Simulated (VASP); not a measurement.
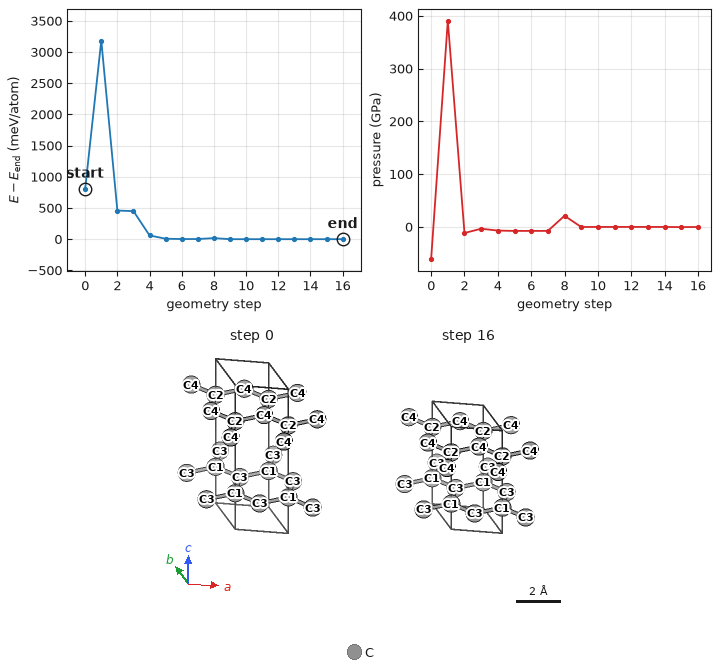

First and last geometry of a relaxation of crystalline C (set up in P6_3/mmc), with the history of the run. A ball-and-stick model of the cell of the calculation, seen from a free direction.

The run lets cell and atoms move.

The calculation used Kohn-Sham DFT of a periodic cell, PBE with D3(BJ), VASP PAW PBE potentials, recommended (VASP).

Input
```
PREC     = Accurate       # precision mode
ENCUT    = 200            # plane-wave cutoff, eV
EDIFF    = 1E-7           # SCF threshold, eV
ISMEAR   = 0              # smearing method
SIGMA    = 0.02           # smearing width, eV
LREAL    = False          # projectors in reciprocal space
LASPH    = True           # aspherical terms in the spheres
NELM     = 100            # most SCF steps
ALGO     = Normal         # electronic algorithm
ISIF     = 3              # what is computed and relaxed
LWAVE    = False          # write WAVECAR
LCHARG   = False          # write CHGCAR
GGA      = PE             # functional
IVDW     = 12             # dispersion correction
IBRION   = 2              # ionic algorithm
NSW      = 80             # ionic steps
EDIFFG   = -0.002         # ionic threshold
```

Launched with:
```bash
cat potpaw_PBE.64/C/POTCAR > POTCAR
mpirun -np 1 vasp_std > vasp.out
```

> Did the run converge, and what did it change?

It converged. After 16 geometry steps the energy has fallen by 810 meV per atom. All forces vanish by symmetry, so only the cell relaxes. Pressure: −60.80 GPa at the start and 0.01 GPa at the end. The atoms keep their places relative to the cell (all moves are under 0.005 Å). Cell: a = b 2.467 → 2.372 Å (−3.9 %), c 7.803 → 5.552 Å (−28.8 %). Volume −34.2 %. Some distances before and after: C1–C3 1.424 → 1.369 Å. The space group stays P6_3/mmc (No. 194). At step 1 the optimiser overshot: the energy rose above the start, and later steps came back. The volume changes by over a tenth within one run on a fixed set of plane waves, so the end point should be relaxed again from the new cell.

Timing: the PBE+D3(BJ) cell relaxation behind this (4 atoms in its input) needed 74 s (wall time) on one MPI rank of Intel Xeon Platinum 8488C (Sapphire Rapids). The host was shared with other jobs, which can slow a run.

Refining the calculation:

There is a fault in the input of the VASP run above. ENCUT = 200 eV lies below the default cutoff (ENMAX) of the C potential. An incomplete basis shows most in the stress, where it acts as a false pressure (Pulay stress), and so also in a relaxed cell. The usual choice for stresses is about 1.3 times the largest ENMAX.

So the calculation was run again with this line in the INCAR, and nothing else changed:

```
ENCUT = 520
```

|  | first run | second run |
| --- | --- | --- |
| relaxed volume per atom (Å³) | 6.76 | 8.80 |
| relaxed length of the first cell vector (Å) | 2.372 | 2.466 |
| relaxed length of the third cell vector (Å) | 5.552 | 6.680 |

With the change the relaxed volume per atom grows by 2.04 Å³ (30 %). As far as this setting goes, the second run's values are the better ones. But the second run ends far from its input cell, whose plane waves it kept, so it should be relaxed again from there. The other settings and the input cell are as before, and weren't tested.

Both runs used VASP 6.6.1, the later one in a build with local bug fixes that don't change this comparison. The second took 185 s on one core of an Intel Xeon 6975P-C, on a shared host.
